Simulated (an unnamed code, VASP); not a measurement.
**Cross-check of Cu2O between VASP and the unnamed code**

Wanted: the spread between two codes on one cell, functional and k mesh. The cell comes out of the VASP series on this material, whose earlier steps may have relaxed, scaled or displaced it; both programs get it as it stands.

Program: the unnamed code. Level of theory: plane waves, with VASP 6.6.1 beside it; zone-centre phonons at PBEsol and band structure at HSE06. Results are calculated unless marked as measured.

### 1. The starting structure

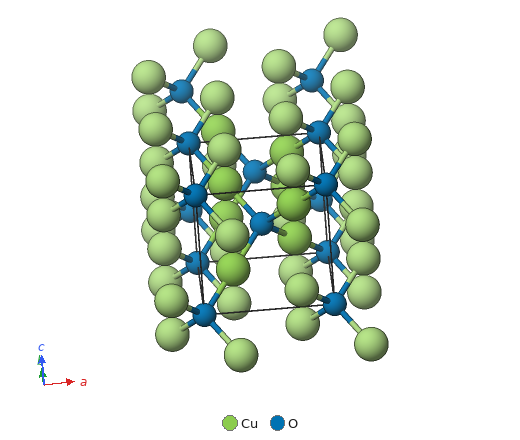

The starting structure, seen slightly off an axis (copper green, oxygen blue). 1×2×1 cells are drawn. Some periodic images of atoms are drawn too.

### 2. VASP: zone-centre phonons, PBEsol

Second derivatives magnify differences that forces hide, and they need a tight electronic threshold.

Lines of VASP's logs that name or quote its potential files are left out.

The input, INCAR:

```
SYSTEM = Cu2O
PREC = Accurate
ENCUT = 520
EDIFF = 1E-08
NELM = 100
ISMEAR = 0
SIGMA = 0.02
LREAL = .FALSE.
ALGO = Normal
GGA = PS
NBANDS = 34
LORBIT = 11
LWAVE = .FALSE.
LCHARG = .FALSE.
KPAR = 4
IBRION = 8
LEPSILON = .TRUE.
```

The input, POSCAR:

```
Cu2O
1.0
    4.2600000000      0.0000000000      0.0000000000
    0.0000000000      4.2600000000      0.0000000000
    0.0000000000      0.0000000000      4.2600000000
Cu O
4 2
Direct
    0.2500000000      0.2500000000      0.2500000000
    0.2500000000      0.7500000000      0.7500000000
    0.7500000000      0.7500000000      0.2500000000
    0.7500000000      0.2500000000      0.7500000000
    0.0000000000      0.0000000000      0.0000000000
    0.5000000000      0.5000000000      0.5000000000
```

The input, KPOINTS:

```
Automatic mesh
0
Gamma
6 6 6
0 0 0
```

PAW data sets: Cu and O (PBE family, release 64).

Started as:

```
mpirun -np 4 vasp_std
```

Numbers of over 12 decimals in the logs are rounded to 6 here.

The program printed:

```text
[banner, memory and clock lines left out]
running    4 mpi-ranks, on    1 nodes
 distrk:  each k-point on    1 cores,    4 groups
 distr:  one band on    1 cores,    1 groups

 POSCAR found type information on POSCAR CuO
 POSCAR found :  2 types and       6 ions
|                                                                             |
|               ----> ADVICE to this user running VASP <----                  |
|                                                                             |
|     You enforced a specific xc type in the INCAR file but a different       |
|     [... a line on the potential file left out ...]
|     I HOPE YOU KNOW WHAT YOU ARE DOING!                                     |
|                                                                             |

 LDA part: xc-table for (Slater+PW92), standard interpolation
 POSCAR, INCAR and KPOINTS ok, starting setup
 FFT: planning ... GRIDC
 FFT: planning ... GRID_SOFT
 FFT: planning ... GRID
 WAVECAR not read
 entering main loop
       N       E                     dE             d eps       ncg     rms          rms(c)
DAV:   1     0.536206336680E+03    0.53621E+03   -0.25558E+04  1360   0.259E+03
DAV:   2     0.596410079497E+02   -0.47657E+03   -0.46162E+03  1370   0.479E+02
DAV:   3    -0.298263388762E+02   -0.89467E+02   -0.86142E+02  1876   0.229E+02
DAV:   4    -0.361622653014E+02   -0.63359E+01   -0.62287E+01  2084   0.682E+01
DAV:   5    -0.362329743073E+02   -0.70709E-01   -0.70619E-01  1922   0.894E+00    0.193E+01
DAV:   6    -0.338618191684E+02    0.23712E+01   -0.70183E+01  1754   0.158E+02    0.135E+01
DAV:   7    -0.298652118034E+02    0.39966E+01   -0.16624E+01  1772   0.101E+02    0.329E+00
DAV:   8    -0.299729722425E+02   -0.10776E+00   -0.22075E+00  1856   0.980E+00    0.157E+00
DAV:   9    -0.299456981176E+02    0.27274E-01   -0.14293E-01  1896   0.502E+00    0.901E-01
DAV:  10    -0.299328817325E+02    0.12816E-01   -0.71767E-02  1880   0.498E+00    0.277E-01
DAV:  11    -0.299315575161E+02    0.13242E-02   -0.71164E-03  2098   0.109E+00    0.487E-02
DAV:  12    -0.299315580820E+02   -0.56588E-06   -0.71194E-04  1718   0.269E-01    0.319E-02
DAV:  13    -0.299315546036E+02    0.34784E-05   -0.21459E-04  1808   0.232E-01    0.152E-02
DAV:  14    -0.299315510671E+02    0.35365E-05   -0.22607E-05  1904   0.104E-01    0.433E-03
DAV:  15    -0.299315508526E+02    0.21455E-06   -0.13212E-06  2054   0.165E-02    0.240E-03
DAV:  16    -0.299315508311E+02    0.21417E-07   -0.48070E-07  1836   0.516E-03    0.299E-04
DAV:  17    -0.299315508410E+02   -0.98526E-08   -0.40343E-08  1192   0.208E-03
   1 F= -.29931551E+02 E0= -.29931551E+02  d E =-.804049E-11
 Linear response reoptimize wavefunctions to high precision
DAV:   1    -0.299315508563E+02   -0.15260E-07   -0.18053E-09   784   0.573E-04
DAV:   2    -0.299315508565E+02   -0.24465E-09   -0.11923E-09   752   0.333E-04
DAV:   3    -0.299315508565E+02    0.18190E-11   -0.39766E-10   746   0.207E-04
 Linear response G [H, r] |phi>, progress :
  Direction:   1
       N       E                     dE             d eps       ncg     rms
RMM:   1    -0.159818697158E+03   -0.15982E+03   -0.42323E+02  2023   0.381E+02
RMM:   2    -0.153784085667E+03    0.60346E+01   -0.25161E+01  1720   0.809E+01
RMM:   3    -0.158156950401E+03   -0.43729E+01   -0.19652E+01  2100   0.301E+01
RMM:   4    -0.158635052072E+03   -0.47810E+00   -0.14799E+00  2061   0.608E+00
RMM:   5    -0.158672846596E+03   -0.37795E-01   -0.16933E-01  2169   0.173E+00
RMM:   6    -0.158676945051E+03   -0.40985E-02   -0.22427E-02  2240   0.488E-01
RMM:   7    -0.158677817503E+03   -0.87245E-03   -0.35077E-03  2182   0.164E-01
RMM:   8    -0.158677922383E+03   -0.10488E-03   -0.60778E-04  2192   0.644E-02
RMM:   9    -0.158677944951E+03   -0.22568E-04   -0.17477E-04  2140   0.303E-02
RMM:  10    -0.158677947776E+03   -0.28255E-05   -0.96263E-05  2084   0.196E-02
RMM:  11    -0.158677949825E+03   -0.20490E-05   -0.99656E-05  1905   0.155E-02
RMM:  12    -0.158677950344E+03   -0.51810E-06   -0.10094E-04  1722   0.156E-02
RMM:  13    -0.158677950879E+03   -0.53544E-06   -0.10558E-04  1616   0.153E-02
RMM:  14    -0.158677950768E+03    0.11118E-06   -0.10423E-04  1618   0.155E-02
 Linear response G [H, r] |phi>, progress :
  Direction:   2
       N       E                     dE             d eps       ncg     rms
RMM:   1    -0.159128881485E+03   -0.15913E+03   -0.41557E+02  2063   0.380E+02
RMM:   2    -0.156357749935E+03    0.27711E+01   -0.25839E+01  1707   0.781E+01
RMM:   3    -0.160411204824E+03   -0.40535E+01   -0.19382E+01  2112   0.299E+01
RMM:   4    -0.160908512129E+03   -0.49731E+00   -0.14188E+00  2082   0.609E+00
RMM:   5    -0.160945385703E+03   -0.36874E-01   -0.16480E-01  2174   0.179E+00
RMM:   6    -0.160949493088E+03   -0.41074E-02   -0.22218E-02  2239   0.502E-01
[...]
RMM:   8    -0.241543029168E+01   -0.32218E-04   -0.30134E-05  1914   0.233E-02
RMM:   9    -0.241543322070E+01   -0.29290E-05   -0.38010E-06  1859   0.674E-03
RMM:  10    -0.241543338149E+01   -0.16080E-06   -0.61272E-07  1749   0.227E-03
RMM:  11    -0.241543340417E+01   -0.22676E-07   -0.34046E-07  1573   0.118E-03
RMM:  12    -0.241543341308E+01   -0.89118E-08   -0.39577E-07  1359   0.966E-04
RMM:  13    -0.241543341560E+01   -0.25199E-08   -0.41178E-07  1258   0.898E-04
[...]
RMM:  11    -0.198310715004E+01   -0.19139E-04   -0.23541E-06  4431   0.273E-03    0.434E-04
RMM:  12    -0.198311679922E+01   -0.96492E-05   -0.23950E-06  4190   0.151E-03    0.814E-05
RMM:  13    -0.198312039958E+01   -0.36004E-05   -0.25272E-06  4480   0.110E-03    0.416E-05
RMM:  14    -0.198312186972E+01   -0.14701E-05   -0.25744E-06  4176   0.105E-03    0.846E-06
 change of polarisation eV/A/(eV/A) component  2 :    -0.333     3.832    -0.209
 dielectric tensor                  component  2 :    -0.779     9.969    -0.489
 Linear response to external field, progress :
  Direction:   3
       N       E                     dE             d eps       ncg     rms          rms(c)
RMM:   1    -0.906293464687E+00   -0.90629E+00   -0.40296E+00  3066   0.329E+01
RMM:   2    -0.176850096325E+01   -0.86221E+00    0.16063E+00  3382   0.716E+00    0.151E+00
RMM:   3    -0.188946234864E+01   -0.12096E+00    0.41391E-01  3459   0.366E+00    0.863E-01
RMM:   4    -0.197469609674E+01   -0.85234E-01   -0.37317E-02  3892   0.223E+00    0.105E-01
RMM:   5    -0.197815205127E+01   -0.34560E-02    0.74399E-04  3905   0.896E-01    0.737E-02
RMM:   6    -0.198075813542E+01   -0.26061E-02   -0.10900E-03  3695   0.410E-01    0.377E-02
RMM:   7    -0.198277523923E+01   -0.20171E-02   -0.30567E-04  3684   0.204E-01    0.877E-03
RMM:   8    -0.198298764931E+01   -0.21241E-03   -0.20634E-04  4390   0.875E-02    0.561E-03
RMM:   9    -0.198323107702E+01   -0.24343E-03   -0.17071E-05  4339   0.215E-02    0.269E-03
RMM:  10    -0.198308830236E+01    0.14277E-03   -0.90046E-07  4367   0.878E-03    0.803E-04
RMM:  11    -0.198310767305E+01   -0.19371E-04    0.12191E-06  4440   0.270E-03    0.417E-04
RMM:  12    -0.198311734695E+01   -0.96739E-05    0.12341E-06  4164   0.150E-03    0.740E-05
RMM:  13    -0.198312040979E+01   -0.30628E-05    0.14945E-06  4479   0.109E-03    0.403E-05
RMM:  14    -0.198312194280E+01   -0.15330E-05    0.15095E-06  4135   0.104E-03    0.789E-06
 change of polarisation eV/A/(eV/A) component  3 :    -0.219    -0.323     3.832
 dielectric tensor                  component  3 :    -0.513    -0.755     9.969
 Linear response DOF=           2
 Linear response progress:
  Degree of freedom:   1/  2
       N       E                     dE             d eps       ncg     rms          rms(c)
RMM:   1    -0.248626737421E+00   -0.24863E+00   -0.29802E-01  7168   0.655E+00
RMM:   2    -0.243133768303E+00    0.54930E-02   -0.11465E-02  5876   0.128E+00    0.156E-01
RMM:   3    -0.243608573624E+00   -0.47481E-03   -0.31561E-03  6960   0.354E-01    0.980E-02
RMM:   4    -0.243867008759E+00   -0.25844E-03   -0.39678E-04  6943   0.133E-01    0.135E-02
RMM:   5    -0.243841015893E+00    0.25993E-04   -0.15764E-08  7113   0.289E-02    0.668E-03
RMM:   6    -0.243847202567E+00   -0.61867E-05   -0.93961E-06  6154   0.967E-03    0.401E-03
RMM:   7    -0.243849749496E+00   -0.25469E-05   -0.20382E-06  5967   0.110E-02    0.250E-03
RMM:   8    -0.243849657135E+00    0.92361E-07   -0.85637E-07  5961   0.679E-03    0.402E-04
RMM:   9    -0.243845711969E+00    0.39452E-05   -0.11368E-06  7403   0.251E-03    0.257E-04
RMM:  10    -0.243844595164E+00    0.11168E-05   -0.43224E-07  7405   0.763E-04    0.162E-04
RMM:  11    -0.243843935554E+00    0.65961E-06   -0.28477E-07  6642   0.504E-04    0.858E-05
RMM:  12    -0.243843886069E+00    0.49485E-07   -0.89134E-07  6794   0.476E-04    0.573E-05
RMM:  13    -0.243843711570E+00    0.17450E-06   -0.65955E-07  7449   0.423E-04    0.236E-05
RMM:  14    -0.243843537252E+00    0.17432E-06   -0.25314E-07  8366   0.401E-04    0.740E-06
RMM:  15    -0.243843557293E+00   -0.20041E-07   -0.65181E-07  8505   0.368E-04    0.616E-06
RMM:  16    -0.243843544845E+00    0.12448E-07   -0.72625E-07  8883   0.360E-04    0.263E-06
RMM:  17    -0.243843533019E+00    0.11827E-07   -0.64391E-07  9086   0.359E-04    0.669E-07
RMM:  18    -0.243843524415E+00    0.86032E-08   -0.62914E-07  6980   0.356E-04    0.145E-07
RMM:  19    -0.243843523580E+00    0.83529E-09   -0.62932E-07  6312   0.356E-04    0.117E-07
RMM:  20    -0.243843524916E+00   -0.13361E-08   -0.63639E-07  5565   0.356E-04    0.510E-08
 first order change of Fermi-energy  -0.12523E-03
 force on displaced ion       1 direction 1 :  -9.489  -7.790  -7.790
 Born effective charge ion    1 direction 1 :   0.851   0.401   0.401
 Linear response progress:
  Degree of freedom:   2/  2
       N       E                     dE             d eps       ncg     rms          rms(c)
RMM:   1    -0.372870640941E+00   -0.37287E+00    0.44037E-01  7563   0.479E+00
RMM:   2    -0.361975820929E+00    0.10895E-01   -0.22566E-02  4050   0.177E+00    0.141E-01
RMM:   3    -0.364009979368E+00   -0.20342E-02   -0.88123E-03  4907   0.595E-01    0.748E-02
RMM:   4    -0.364461927541E+00   -0.45195E-03   -0.99730E-04  4378   0.329E-01    0.815E-02
RMM:   5    -0.365121525979E+00   -0.65960E-03   -0.36337E-04  4357   0.186E-01    0.164E-02
RMM:   6    -0.365189309444E+00   -0.67783E-04   -0.19697E-04  5706   0.694E-02    0.806E-03
RMM:   7    -0.365157230053E+00    0.32079E-04   -0.43794E-06  5262   0.157E-02    0.690E-03
RMM:   8    -0.365140915394E+00    0.16315E-04   -0.12121E-06  5519   0.835E-03    0.163E-03
RMM:   9    -0.365122343581E+00    0.18572E-04   -0.24499E-07  5622   0.386E-03    0.555E-04
RMM:  10    -0.365117140088E+00    0.52035E-05   -0.66979E-08  5674   0.166E-03    0.334E-04
RMM:  11    -0.365116626970E+00    0.51312E-06   -0.27604E-07  4951   0.798E-04    0.114E-04
RMM:  12    -0.365116319224E+00    0.30775E-06    0.15949E-07  5489   0.586E-04    0.452E-05
RMM:  13    -0.365116278028E+00    0.41196E-07   -0.31060E-07  5986   0.518E-04    0.255E-05
RMM:  14    -0.365116226122E+00    0.51905E-07   -0.21309E-07  5640   0.459E-04    0.154E-05
RMM:  15    -0.365116096587E+00    0.12954E-06   -0.28919E-07  6419   0.471E-04    0.250E-06
RMM:  16    -0.365116058447E+00    0.38140E-07   -0.28627E-07  6687   0.454E-04    0.230E-06
RMM:  17    -0.365116090417E+00   -0.31969E-07   -0.30001E-07  6724   0.449E-04    0.451E-07
RMM:  18    -0.365116091042E+00   -0.62494E-09   -0.30231E-07  6084   0.448E-04    0.176E-07
RMM:  19    -0.365116090938E+00    0.10390E-09   -0.30517E-07  5170   0.447E-04    0.430E-08
 first order change of Fermi-energy  -0.16583E+00
 force on displaced ion       5 direction 1 : -17.033  -0.000   0.000
 Born effective charge ion    5 direction 1 :  -1.717   0.000   0.000
 Born effective charges drift removed
 Linear response finished
```

Hardware: 4 MPI ranks of AMD EPYC 9R45 (Zen 5), shared host.

### Correction: LASPH was left off and too coarse a k mesh for the dielectric tensor

The input of VASP's phonon run in step 2 doesn't set LASPH, which is off by default. Inside the PAW spheres, exchange and correlation then miss part of what the density's non-spherical shape contributes. That usually matters most for d and f shells, such as those of Cu, and VASP doesn't warn of it.

The dielectric tensor of the same run comes from a 6×6×6 mesh. It converges far more slowly with the k mesh than the energy does, because the transitions with the least energy weigh most and often lie in a small part of the zone. VASP doesn't warn of that, so only denser meshes can show it.

The rerun turns LASPH on and has a denser mesh (without the modes, to save time). Changes to INCAR:

```diff
-IBRION = 8
+LASPH = .TRUE.
```

KPOINTS:

```
Automatic mesh
0
Gamma
18 18 18
0 0 0
```

VASP rounds the bands to 36 for these ranks. Before and after:

| run | LASPH | k mesh | ε∞ xx |
| --- | --- | --- | --- |
| first run | off | 6×6×6 | 9.969 |
| the same again | off | 6×6×6 | 9.969 |
| test | on | 9×9×9 | 9.402 |
| test | on | 12×12×12 | 9.286 |
| rerun | on | 18×18×18 | 9.247 |

The last step of the series changes these results by at most 0.039 in ε∞, which is about how well the rerun is converged in these settings. The first run was on 4 MPI ranks of AMD EPYC 9R45 (Zen 5), shared host. The new runs used another build of VASP 6.6.1, on 16 MPI ranks of AMD EPYC (Zen 4) in a virtual machine, shared host.

ε∞ xx goes from 9.969 to 9.247 (-7.2 %). These values supersede the first ones. Other numbers and conclusions above still rest on the first settings, and may be off too.

(Continued in part 2 of 4.)

[Lines on the potential files, build, host, timing and source positions are cut from VASP's logs without a mark.]

[Logs are printed without paths, hosts, clocks, repeated set-up lines and the standing remarks that a program may print on its own settings, such as how far it seeks lower states.]

[Hosts, paths, dates, database ids (printed as entryN), source tags and the programs' standing remarks are cut or masked in the printed files.]
